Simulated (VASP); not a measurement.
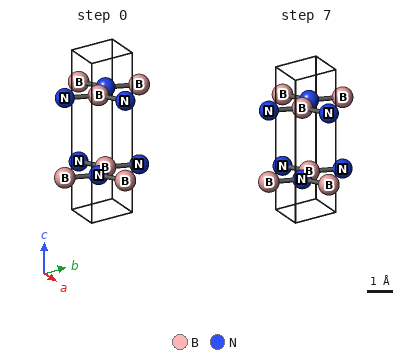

The structure of solid BN (set up in P6_3/mmc) before (left) and after (right) a relaxation, at one scale.

A ball-and-stick model of the cell of the calculation, seen slightly off an axis.

The run lets cell and atoms move.

Method: Kohn-Sham DFT of a periodic cell, LDA, VASP PAW LDA potentials, recommended (VASP 6.6.1).

Input file:
```
  ALGO = Normal
  EDIFF = 1E-7
  EDIFFG = -0.002
  ENCUT = 350
  GGA = CA
  IBRION = 2
  ISIF = 3
  ISMEAR = 0
  LASPH = True
  LCHARG = False
  LREAL = False
  LWAVE = False
  NELM = 60
  NSW = 80
  PREC = Accurate
  SIGMA = 0.02
```

Run as
```bash
cat potpaw_LDA.64/B/POTCAR potpaw_LDA.64/N/POTCAR > POTCAR
mpirun -np 1 vasp_std > vasp.out
```

Describe what moved and what it gained.

Answer. After 7 geometry steps the energy has fallen by 45.0 meV per atom. All forces vanish by symmetry, so only the cell relaxes. Pressure: −13.38 GPa at the start and −0.01 GPa at the end. No atom moves by more than 0.005 Å relative to the cell. Cell: a = b 2.498 → 2.475 Å (−0.9 %), c 6.636 → 5.932 Å (−10.6 %). Volume −12.2 %. Some distances before and after: B–N 1.442 → 1.429 Å. The space group stays P6_3/mmc (No. 194). At step 1 the optimiser overshot: the energy rose above the start, and the next steps came back. The volume changes by over a tenth within one run on a fixed set of plane waves, so the end point should be relaxed again from the new cell. It ran on 1 thread of Intel(R) Xeon(R) 6975P-C (Granite Rapids), with other jobs on the host.

The LDA cell relaxation behind this (4 atoms in its input) took 14 s of wall time on one MPI rank of Intel Xeon 6975P-C (Granite Rapids). The machine was shared, so the time is rough.

A closer look at the VASP input:

There is a fault in the input of the VASP run above. ENCUT = 350 eV lies below the default cutoff (ENMAX) of the N potential. An incomplete basis shows most in the stress, where it acts as a false pressure (Pulay stress), and so also in a relaxed cell. The usual choice for stresses is about 1.3 times the largest ENMAX.

The run was repeated with this line in the INCAR, all else as before:

```
ENCUT = 520
```

|  | first run | second run |
| --- | --- | --- |
| relaxed volume per atom (Å³) | 7.87 | 8.68 |
| relaxed length of the first cell vector (Å) | 2.475 | 2.491 |
| relaxed length of the third cell vector (Å) | 5.932 | 6.461 |
| gap on the k mesh (eV) | 4.12 | 4.20 |

With the change the relaxed volume per atom grows by 0.81 Å³ (10 %) and the gap rises by 0.08 eV. As far as this setting goes, the second run's values are the better ones. The other settings and the input cell are as before, and weren't tested.

Both runs used VASP 6.6.1, the later one in a build with local bug fixes that don't change this comparison. The second took 58 s on one core of an Intel Xeon Platinum 8375C, on a shared host.
